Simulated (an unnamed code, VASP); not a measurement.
## Mg16SO15: VASP beside the unnamed code

Aim: how closely do two programs agree when they are given the same cell, functional and k mesh? The cell is taken from a series of runs on this material, whose earlier steps may have relaxed or scaled it; both programs get it as it stands.

Calculated with the unnamed code; plane waves, with VASP 6.6.1 beside it; G0W0 gap at PBE.

**1. The structure**

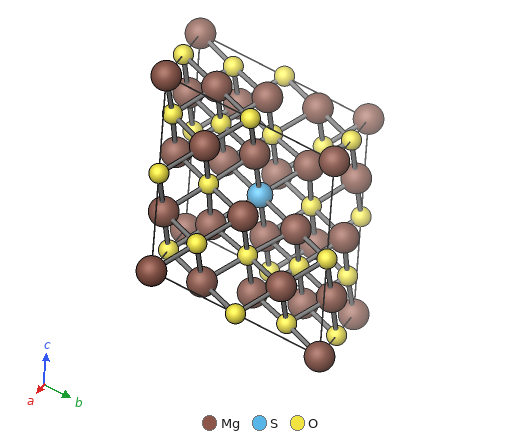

Start, viewed slightly off an axis; magnesium brown, sulfur blue, oxygen yellow. Bonds to atoms that aren't drawn are left out. Some periodic images of atoms are drawn too.

The cell holds 32 atoms: 16 Mg, 1 S and 15 O. Cell: a = 7.304 Å, b = 7.304 Å, c = 7.304 Å, α = 109.5°, β = 109.5°, γ = 109.5°. It derives from MgO. Nearest the centre at fractional (0.500, 0.500, 0.500): S17 at 0.00 Å, Mg2 at 2.26 Å, Mg6 at 2.26 Å, Mg4 at 2.26 Å, Mg13 at 2.26 Å, Mg16 at 2.26 Å, Mg5 at 2.26 Å, O21 at 3.03 Å.

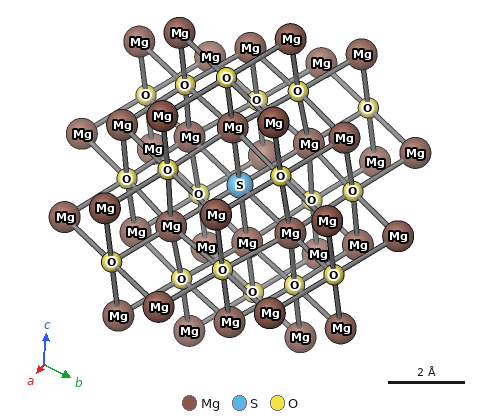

The atoms within 5 Å of the centre.

**2. VASP: G0W0 gap, PBE**

Quasiparticle shifts depend on high empty states and on the cores, so they are the hardest test of two PAW sets.

Lines of VASP's logs that name or quote its potential files are left out.

The input, INCAR:

```
SYSTEM = Mg16SO15
PREC = Accurate
ENCUT = 460
ISMEAR = 0
SIGMA = 0.01
LREAL = Auto
GGA = PE
NBANDS = 444
ALGO = EVGW0
NELMGW = 1
ENCUTGW = 85
NOMEGA = 64
PRECFOCK = Fast
NBANDSGW = 136
LWAVE = .FALSE.
LCHARG = .FALSE.
```

The input, POSCAR:

```
Mg16SO15
1.0
   -4.2170000000      4.2170000000      4.2170000000
    4.2170000000     -4.2170000000      4.2170000000
    4.2170000000      4.2170000000     -4.2170000000
Mg S O
16 1 15
Direct
    0.0000000000      0.0000000000      0.0000000000
    0.2318341769      0.2318341769      0.5000000000
    0.5000000000      0.5000000000      0.0000000000
    0.7681658231      0.7681658231      0.5000000000
    0.2318341769      0.5000000000      0.2318341769
    0.5000000000      0.7681658231      0.7681658231
    0.7500000000      0.0000000000      0.2500000000
    0.0000000000      0.2500000000      0.7500000000
    0.5000000000      0.0000000000      0.5000000000
    0.7500000000      0.2500000000      0.0000000000
    0.0000000000      0.5000000000      0.5000000000
    0.2500000000      0.7500000000      0.0000000000
    0.7681658231      0.5000000000      0.7681658231
    0.0000000000      0.7500000000      0.2500000000
    0.2500000000      0.0000000000      0.7500000000
    0.5000000000      0.2318341769      0.2318341769
    0.5000000000      0.5000000000      0.5000000000
    0.7539219888      0.7539219888      0.0078439776
    0.0000000000      0.0000000000      0.5000000000
    0.2460780112      0.2460780112      0.9921560224
    0.7539219888      0.0078439776      0.7539219888
    0.9921560224      0.2460780112      0.2460780112
    0.2460780112      0.5000000000      0.7539219888
    0.5000000000      0.7539219888      0.2460780112
    0.0000000000      0.5000000000      0.0000000000
    0.2460780112      0.7539219888      0.5000000000
    0.5000000000      0.0000000000      0.0000000000
    0.7539219888      0.2460780112      0.5000000000
    0.2460780112      0.9921560224      0.2460780112
    0.5000000000      0.2460780112      0.7539219888
    0.7539219888      0.5000000000      0.2460780112
    0.0078439776      0.7539219888      0.7539219888
```

The input, KPOINTS:

```
Automatic mesh
0
Gamma
2 2 2
0 0 0
```

Potentials, in the order of the species: Mg_sv_GW, S_GW and O_GW (PBE family, release 64).

Started as:

```
export OMP_NUM_THREADS=3
mpirun -np 1 vasp_std
```

Numbers of over 12 decimals in the logs are rounded to 6 here.

What it wrote:

```text
[banner, memory and clock lines left out]
running    1 mpi-ranks, on    1 nodes
[...]
Offloading initialized ...    1 GPUs detected
[...]
|                                                                             |
|           W    W    AA    RRRRR   N    N  II  N    N   GGGG   !!!           |
|           W    W   A  A   R    R  NN   N  II  NN   N  G    G  !!!           |
|           W    W  A    A  R    R  N N  N  II  N N  N  G       !!!           |
|           W WW W  AAAAAA  RRRRR   N  N N  II  N  N N  G  GGG   !            |
|           WW  WW  A    A  R   R   N   NN  II  N   NN  G    G                |
|           W    W  A    A  R    R  N    N  II  N    N   GGGG   !!!           |
|                                                                             |
|     The default for ENCUTGWSOFT is different in this version of VASP.       |
|     please manually set ENCUTGWSOFT =85 in the INCAR file.                  |
|                                                                             |

[...]
169.308    0.000  185.457    0.000  205.291    0.000  230.221    0.000
 responsefunction array rank=     555
 LDA part: xc-table for (Slater+PW92), standard interpolation

 allocating  64 responsefunctions rank=   555
 shmem allocating  64 responsefunctions rank=   555
 response function shared by NCSHMEM nodes    1
 Doing            64  frequencies on each core in blocks of            64
NQ=   1    0.0000    0.0000    0.0000,
|.........|.........|.........|.........|.........|.........|.........|.........
 performed       1009000 updates of chi_q(r,r)
 total number of BLAS operations       2487.54 Gflops
NQ=   2    0.5000    0.0000    0.0000,
|.........|.........|.........|.........|.........|.........|.........|.........
 performed       2380000 updates of chi_q(r,r)
 total number of BLAS operations       5546.97 Gflops
NQ=   3    0.5000    0.5000    0.5000,
|.........|.........|.........|.........|.........|.........|.........|.........
 performed       3389000 updates of chi_q(r,r)
 total number of BLAS operations       7485.97 Gflops
 resolving degeneracies of screened two electron integrals

 calculate QP shifts <psi_nk| G(iteration)W_0 |psi_nk>: iteration 1
 entering main loop
[key lines of the parts left out:]
E-fermi :   6.8354
```

OUTCAR, selected parts (step 2):

```text
 QP shifts <psi_nk| G(iteration)W_0 |psi_nk>: iteration 1
 for sc-GW calculations column KS-energies equals QP-energies in previous step
 and V_xc(KS)=  KS-energies - (<T + V_ion + V_H > + <T+V_H+V_ion>^1  + <V_x>^1)
 k-point   1 :       0.0000    0.0000    0.0000
  band No.  KS-energies  QP-energies   sigma(KS)   V_xc(KS)     V^pw_x(r,r')   Z            occupation Imag(sigma)
    ...
    125       3.7149       2.7487     -19.8316     -18.6092     -23.9910       0.7904       2.0000       0.2577
    126       4.5098       3.6254     -19.0862     -17.9785     -22.7766       0.7984       2.0000       0.2291
    127       4.5098       3.6254     -19.0862     -17.9785     -22.7766       0.7984       2.0000       0.2291
    128       4.5098       3.6254     -19.0862     -17.9785     -22.7766       0.7984       2.0000       0.2291
    129       9.1609      10.5258     -11.8534     -13.4756      -8.5900       0.8414       0.0000      -0.1634
    130      12.4226      13.7674      -9.2350     -10.8401      -5.7308       0.8378       0.0000      -0.1847
    131      12.4226      13.7674      -9.2350     -10.8401      -5.7308       0.8378       0.0000      -0.1847
    132      12.4226      13.7674      -9.2350     -10.8401      -5.7308       0.8378       0.0000      -0.1847
    ...

[... 3 further parts left out ...]
[key lines of the parts left out:]
E-fermi :   6.8354
```

**3. The unnamed code: G0W0 gap, PBE**

The unnamed code runs on its PAW soft_1 files.

The same cell, functional and mesh now go to the unnamed code, which takes its cutoff from its data sets.

The input, input.yaml:

```yaml
crystal:
  lattice:
    - [-4.217, 4.217, 4.217]
    - [4.217, -4.217, 4.217]
    - [4.217, 4.217, -4.217]
  atoms:
    - { symbol: Mg, position: [0.0, 0.0, 0.0] }
    - { symbol: Mg, position: [0.2318341769, 0.2318341769, 0.5] }
    - { symbol: Mg, position: [0.5, 0.5, 0.0] }
    - { symbol: Mg, position: [0.7681658231, 0.7681658231, 0.5] }
    - { symbol: Mg, position: [0.2318341769, 0.5, 0.2318341769] }
    - { symbol: Mg, position: [0.5, 0.7681658231, 0.7681658231] }
    - { symbol: Mg, position: [0.75, 0.0, 0.25] }
    - { symbol: Mg, position: [0.0, 0.25, 0.75] }
    - { symbol: Mg, position: [0.5, 0.0, 0.5] }
    - { symbol: Mg, position: [0.75, 0.25, 0.0] }
    - { symbol: Mg, position: [0.0, 0.5, 0.5] }
    - { symbol: Mg, position: [0.25, 0.75, 0.0] }
    - { symbol: Mg, position: [0.7681658231, 0.5, 0.7681658231] }
    - { symbol: Mg, position: [0.0, 0.75, 0.25] }
    - { symbol: Mg, position: [0.25, 0.0, 0.75] }
    - { symbol: Mg, position: [0.5, 0.2318341769, 0.2318341769] }
    - { symbol: S, position: [0.5, 0.5, 0.5] }
    - { symbol: O, position: [0.7539219888, 0.7539219888, 0.0078439776] }
    - { symbol: O, position: [0.0, 0.0, 0.5] }
    - { symbol: O, position: [0.2460780112, 0.2460780112, -0.0078439776] }
    - { symbol: O, position: [0.7539219888, 0.0078439776, 0.7539219888] }
    - { symbol: O, position: [-0.0078439776, 0.2460780112, 0.2460780112] }
    - { symbol: O, position: [0.2460780112, 0.5, 0.7539219888] }
    - { symbol: O, position: [0.5, 0.7539219888, 0.2460780112] }
    - { symbol: O, position: [0.0, 0.5, 0.0] }
    - { symbol: O, position: [0.2460780112, 0.7539219888, 0.5] }
    - { symbol: O, position: [0.5, 0.0, 0.0] }
    - { symbol: O, position: [0.7539219888, 0.2460780112, 0.5] }
    - { symbol: O, position: [0.2460780112, -0.0078439776, 0.2460780112] }
    - { symbol: O, position: [0.5, 0.2460780112, 0.7539219888] }
    - { symbol: O, position: [0.7539219888, 0.5, 0.2460780112] }
    - { symbol: O, position: [0.0078439776, 0.7539219888, 0.7539219888] }
kpoints:
  mp_grid: { grid: [2, 2, 2] }
hamiltonian:
  xc: pbe
  pseudopotentials: { kind: paw, paw: { folder: soft_1 } }
scf:
  occupations: { method: fixed }
gw:
  n_empty_bands: 316
  ecut_chi: 85.0
  qp_bands: [v5, c5]
  screening: { model: contour_deformation }
```

Started as:

```
dft run input.yaml --threads 4 --pin off --max-ram 17510MiB --backend cpu --events-out ev --progress --plain --runs-dir out
```

What it wrote:

```text
Engine: dft, aarch64-unknown-linux-gnu
Pseudopotentials: kind: paw
Pseudopotential: Mg, paw, valence charge 10, recommended cutoff 420 eV (normal), soft_1/Mg.paw
Pseudopotential: S, paw, valence charge 6, recommended cutoff 420 eV (normal), soft_1/S.paw
Pseudopotential: O, paw, valence charge 6, recommended cutoff 420 eV (normal), soft_1/O.paw
Functional definition: PBE
  parameter kappa = 0.804
  parameter beta = 0.066725
  exchange = pbe_x(kappa = kappa, mu = beta*pi^2/3)
  correlation = pbe_c(beta = beta)
Crystal: 32 atoms, lattice volume = 299.965 Å³
Basis set: ecut = 420 eV, 5895 PW (Γ)
Bands: 160, of which v1, the nominal top of the filled ones, is band 128 counted from 1 (127 counted from 0)
Symmetry: 48 space group operations
Space group: Im-3m (ITA 229), of the structure as read, at distance tolerance 6.7e-5 Å
k-points: 3 of 8
Non-local potential: Mg, projectors of the file, l = 0: 3, l = 1: 2, l = 2: 1
Non-local potential: S, projectors of the file, l = 0: 2, l = 1: 2, l = 2: 1
Non-local potential: O, projectors of the file, l = 0: 2, l = 1: 2, l = 2: 1
PAW form: soft (Blöchl's): semilocal exchange-correlation on the pseudo side does not see the compensation charge
PAW one-centre angular grid: Mg, 110 points (default); XC on 64 Gauss nodes
PAW one-centre angular grid: S, 110 points (default); XC on 64 Gauss nodes
PAW one-centre angular grid: O, 110 points (default); XC on 64 Gauss nodes
Initial density: superposition of atomic densities (chi_scale 0.1, normalization cell, long waves kept (reshape's long-wave potential 0.07 eV rms))
Initial wavefunctions: pseudopotential atomic-orbital guess
Functional: x = pbe(κ = 0.804, μ = 0.219515), c = pbe(β = 0.066725)
SCF iter   1: F=—  HF=-40237.674982 eV  |F-HF|=—  |Δ(HF+E_count)|=         —  Δρ=7.10e-2  dr2=9.31e0  ethr=3.10e-3  ⟨swp⟩=5.0  Hψ=1735  notcnv=0  defer=79
preconditioner: auto → Resta (q_TF=auto, 2.657 Å⁻¹)  ε∞=3.5  [insulator: Δε(μ)=4.575 eV  Ē_g=15.439 eV  n_scr=86 (ndim 8)  ℏωp=24.3 eV  f_vac=0.000  ε∞_Penn≈3.5]
SCF iter   2: F=—  HF=-40236.973971 eV  |F-HF|=—  |Δ(HF+E_count)|=   7.01e-1  Δρ=3.60e-2  dr2=2.73e0  ethr=3.10e-3  ⟨swp⟩=2.7  Hψ=796  notcnv=0  defer=78
SCF iter   3: F=—  HF=-40237.544305 eV  |F-HF|=—  |Δ(HF+E_count)|=   5.70e-1  Δρ=9.82e-3  dr2=1.71e-1  ethr=1.07e-3  ⟨swp⟩=2.7  Hψ=767  notcnv=0  defer=83
SCF iter   4: F=—  HF=-40237.580983 eV  |F-HF|=—  |Δ(HF+E_count)|=   3.67e-2  Δρ=4.14e-3  dr2=4.27e-2  ethr=6.68e-5  ⟨swp⟩=2.0  Hψ=703  notcnv=0  defer=87
SCF iter   5: F=—  HF=-40237.579351 eV  |F-HF|=—  |Δ(HF+E_count)|=   1.63e-3  Δρ=7.97e-4  dr2=1.21e-3  ethr=1.67e-5  ⟨swp⟩=2.0  Hψ=595  notcnv=0  defer=87
SCF iter   6: F=—  HF=-40237.580786 eV  |F-HF|=—  |Δ(HF+E_count)|=   1.43e-3  Δρ=4.83e-4  dr2=4.48e-4  ethr=4.74e-7  ⟨swp⟩=2.7  Hψ=611  notcnv=0  defer=87
SCF iter   7: F=—  HF=-40237.580729 eV  |F-HF|=—  |Δ(HF+E_count)|=   5.66e-5  Δρ=6.43e-5  dr2=6.83e-6  ethr=1.75e-7  ⟨swp⟩=2.0  Hψ=600  notcnv=0  defer=80
SCF iter   8: F=—  HF=-40237.580737 eV  |F-HF|=—  |Δ(HF+E_count)|=   8.14e-6  Δρ=1.21e-5  dr2=2.97e-7  ethr=2.67e-9  ⟨swp⟩=4.0  Hψ=1008  notcnv=0  defer=75
SCF iter   9: F=-40237.580737 eV  HF=-40237.580737 eV  |F-HF|=8.29e-10  |Δ(HF+E_count)|=   1.68e-7  Δρ=2.04e-6  dr2=1.16e-8  ethr=3.91e-11  ⟨swp⟩=13.3  Hψ=2697  notcnv=0
SCF 1 converged in 9 iterations: F = -40237.580737 eV  dr2 = 1.16e-8
  greatest PAW one-centre occupation: 1.000 electrons in one spin orbital (limit 2), on the Mg atom at site 15 (counted from 0), in its partial waves of l = 0
NSCF: frozen V_eff on 3 k-points
G₀W₀ screening: q 1/3
[... further progress lines ...]
NSCF: frozen V_eff on 1 k-points
SCF converged after 9 iterations
Free energy (F): -40237.580737 eV
Harris-Foulkes:  -40237.580737 eV  (|F-HF|=8.29e-10)
Internal energy: -40237.580737 eV  (E = F + TS)
E sigma→0 (E₀):  -40237.580737 eV
Fermi energy:    8.790759 eV
--- Per-component energies (eV) ---
  E_band       = -4604.237857
  E_kinetic    = 3852.564295
  E_local      = -27032.017558  (includes V_loc(G=0)·N_el)
  E_nonlocal   = 3934.670867
  E_hartree    = 9019.408960
  E_xc         = -1634.782319
  E_vxc        = -2064.046502  (∫ρ·V_xc dr)
  E_paw        = -7857.742715  (= ΣΔE_a)
  E_vpaw       = -1334.236151  (= ΣTr[D̂ρ^β])
  E_aug_tail   = 0.010126  (compensation charges beyond the density's cutoff)
  E_ewald      = -20519.692394
  E_smearing   = -0.000000  (= −TS)
  E_closure    = 0.000000  (closes the sum)
  Σ components = -40237.580737   (vs F -40237.580737, Δ=0.00e0)
--- Band table (eV) ---
  k-point 0: bands = [... 124 lower, 7.9991, 8.7908, 8.7908, 8.7908, 13.4485, 16.7140, 16.7140, 16.7140, ... 28 higher]
  k-point 1: bands = [... 124 lower, 8.1477, 8.3970, 8.4667, 8.7091, 15.3170, 15.3610, 16.2675, 16.6768, ... 28 higher]
  k-point 2: bands = [... 124 lower, 7.8259, 8.4976, 8.4976, 8.4976, 15.8766, 15.8766, 15.8766, 16.2610, ... 28 higher]
--- G₀W₀: contour deformation, 6 samples at zero and on the imaginary axis and 2 off it, 8 q-points, 316 empty bands' worth ---
  eigenvalues of the whole cell's RPA ε∞ on this k-mesh (on a slab, of 1 + 4πα/V) = 3.2153, 3.2153, 3.2153; static W/v taken at q = 0 is 0.311012
    ik  band        ε_KS         Σx   Σc(E_QP)       V_xc       Z   E_QP_lin       E_QP  E_QP is
     0   124      7.9991   -25.1361     4.4376   -19.7463  0.7943     7.0384     7.0469  root
     0   125      7.9991   -25.1361     4.4376   -19.7463  0.7943     7.0384     7.0469  root
     0   126      8.7908   -24.1831     3.9257   -19.3808  0.8002     7.9076     7.9142  root
     0   127      8.7908   -24.1831     3.9257   -19.3808  0.8002     7.9076     7.9142  root
     0   128      8.7908   -24.1831     3.9257   -19.3808  0.8002     7.9076     7.9142  root
     0   129     13.4485   -10.0274    -3.5551   -14.9026  0.8464    14.7795    14.7685  root
     0   130     16.7140    -6.1186    -3.7959   -11.2094  0.8443    18.0210    18.0088  root
     0   131     16.7140    -6.1186    -3.7959   -11.2094  0.8443    18.0210    18.0088  root
     0   132     16.7140    -6.1186    -3.7959   -11.2094  0.8443    18.0210    18.0088  root
     0   133     16.9983    -7.9386    -3.9967   -13.5103  0.8431    18.5921    18.5733  root
     1   124      7.8963   -25.8578     4.7611   -20.1336  0.7906     6.9240     6.9332  root
     1   125      8.1477   -26.2253     4.7423   -20.5911  0.7917     7.2482     7.2558  root
     1   126      8.3970   -22.6657     3.5761   -18.0960  0.8027     7.3949     7.4034  root
     1   127      8.4667   -22.9028     3.6570   -18.2654  0.8020     7.4780     7.4863  root
     1   128      8.7091   -23.8945     3.8850   -19.1118  0.8003     7.8044     7.8113  root
     1   129     15.3170   -10.8932    -3.5750   -16.0387  0.8354    16.9052    16.8875  root
     1   130     15.3610   -10.6755    -3.5810   -15.8209  0.8358    16.9430    16.9254  root
     1   131     16.2675    -8.8922    -3.7449   -14.1332  0.8373    17.7805    17.7636  root
     1   132     16.6768    -8.9916    -3.8832   -14.4155  0.8370    18.2364    18.2176  root
     1   133     16.7480    -8.5905    -3.8239   -13.9202  0.8364    18.2715    18.2538  root
     2   124      7.8259   -25.8338     4.8261   -20.0368  0.7889     6.8456     6.8550  root
     2   125      7.8259   -25.8338     4.8261   -20.0368  0.7889     6.8456     6.8550  root
     2   126      8.4976   -22.8555     3.6095   -18.2683  0.8026     7.5118     7.5199  root
     2   127      8.4976   -22.8555     3.6095   -18.2683  0.8026     7.5118     7.5199  root
     2   128      8.4976   -22.8555     3.6095   -18.2683  0.8026     7.5118     7.5199  root
     2   129     15.8766    -7.3017    -3.8073   -12.3664  0.8466    17.1451    17.1340  root
     2   130     15.8766    -7.3017    -3.8073   -12.3664  0.8466    17.1451    17.1340  root
     2   131     15.8766    -7.3017    -3.8073   -12.3664  0.8466    17.1451    17.1340  root
     2   132     16.2610   -10.7358    -3.7260   -16.2026  0.8311    18.0255    18.0017  root
     2   133     16.2610   -10.7358    -3.7260   -16.2026  0.8311    18.0255    18.0017  root
```

Wall time 89 s (4 threads of Arm Neoverse V2, shared host); peak memory 1.9 GiB.

In the SCF lines HF is the Harris–Foulkes energy and dr2 the Hartree energy of the density residual, in eV; the loop may stop once dr2 is under the threshold and the program's other checks hold. Hψ counts applications of the Hamiltonian.

**4. Differences**

Known differences besides the PAW data sets themselves: fixed occupations in the unnamed code, narrow Gaussian smearing in VASP; the cutoff is 420 eV in the unnamed code and 460 eV in VASP (PREC = Accurate, projectors in real space); VASP leaves aspherical gradient terms in its spheres out (LASPH is not set), the unnamed code keeps them; the unnamed code integrates over frequency by contour deformation, VASP on a grid of NOMEGA points. Total energies have different zeros and are not compared.

The two programs side by side:

```tsv
quantity	unnamed code	VASP	difference
G0W0 gap on the mesh (eV)	6.85	6.90	-0.05
PBE gap under it (eV)	4.66	4.65	+0.01
```

**5. Summary of results**

| Quantity | Value |
| --- | --- |
| difference in G0W0 gap on the mesh (G0W0 gap, PBE) | -0.046 eV |

What this shows: The difference in G0W0 gap on the mesh is -0.046 eV (G0W0 gap, PBE), within the 0.15 eV picked in this series as the mark of a large difference. How closely two codes agree says nothing of how well the functional describes the real material.

**A fault in the set-up: too few frequencies**

One setting of VASP's run of step 2 needs a second look, although the log doesn't warn of it: the frequency grid. The input set NOMEGA = 64 and nothing else about the grid, which reaches 230 eV with a spacing of 1.70 eV near 10 eV. A coarse grid also brings a wide broadening, because the default CSHIFT goes as OMEGAMAX/NOMEGA, and that shifts the quasiparticle levels.

The cure is more frequencies, with the end of the grid's dense part (OMEGAMAX) set by hand. CSHIFT is fixed as well, or the broadening would change with every grid. After a fresh ground state and empty bands, the GW step runs with these changes:

```diff
-NOMEGA = 64
+NOMEGA = 384
+MAXMEM = 1400
+OMEGAMAX = 30
+CSHIFT = 0.2
```

MAXMEM only caps each rank's memory. Started by `mpirun -np 12 vasp_std`, it gives these band edges in OUTCAR:

```text
 k-point   1 :       0.0000    0.0000    0.0000
  band No.  KS-energies  QP-energies   sigma(KS)   V_xc(KS)     V^pw_x(r,r')   Z            occupation Imag(sigma)
    ...
    128       4.5098       3.6481     -19.0579     -17.9786     -22.7767       0.7984       2.0000       0.0355
    129       9.1609      10.4929     -11.8986     -13.4755      -8.5900       0.8447       0.0000      -0.0270
```

All runs of the test:

| run | NOMEGA | OMEGAMAX (eV) | CSHIFT (eV) | spacing near 10 eV (eV) | gap (eV) |
| --- | --- | --- | --- | --- | --- |
| first run | 64 | default | default | 1.70 | 6.900 |
| the same again | 64 | default | default | 1.70 | 6.900 |
| test | 192 | 30 | 0.4 | 0.30 | 6.851 |
| test | 192 | 30 | 0.2 | 0.30 | 6.846 |
| rerun | 384 | 30 | 0.2 | 0.15 | 6.845 |

Doubling the grid from 192 to 384 points moves the gap by 1 meV. Halving the broadening from 0.4 to 0.2 eV moves it by 5 meV. The rerun is thus converged in the frequency integration to about 0.02 eV. The first run was on 1 × NVIDIA H100 80GB HBM3 (shared with other runs) with 1 MPI rank × 3 threads of AMD EPYC 7R13 (Zen 3), shared host. The new runs used another build of VASP 6.6.1, on 12 MPI ranks of AMD EPYC (Zen 3) in a virtual machine, shared host.

The quasiparticle gap on this mesh is 6.84 eV, not 6.90 eV: the first grid put it 0.06 eV too high. The GW correction to the starting gap is +2.19 eV in place of +2.25 eV. Any other number that rests on VASP's first quasiparticle levels is still that of the coarse grid. The reruns keep the bands, response cutoff and k mesh of the first, so they say nothing about convergence in those.

Beside the unnamed code, whose run is unchanged:

| quantity (eV) | unnamed code | VASP, first | VASP, rerun | difference, first | difference, rerun |
| --- | --- | --- | --- | --- | --- |
| G0W0 gap | 6.85 | 6.90 | 6.84 | -0.05 | +0.01 |

The two programs' G0W0 gaps were 0.05 eV apart, and now are 0.01 eV apart. Most of the first difference came from VASP's frequency grid.

[Lines on the potential files, build, host, timing and source positions are cut from VASP's logs without a mark.]

[Logs are printed without paths, hosts, clocks, repeated set-up lines and the standing remarks that a program may print on its own settings, such as how far it seeks lower states.]

[Hosts, paths, dates, database ids (printed as entryN), source tags and the programs' standing remarks are cut or masked in the printed files.]
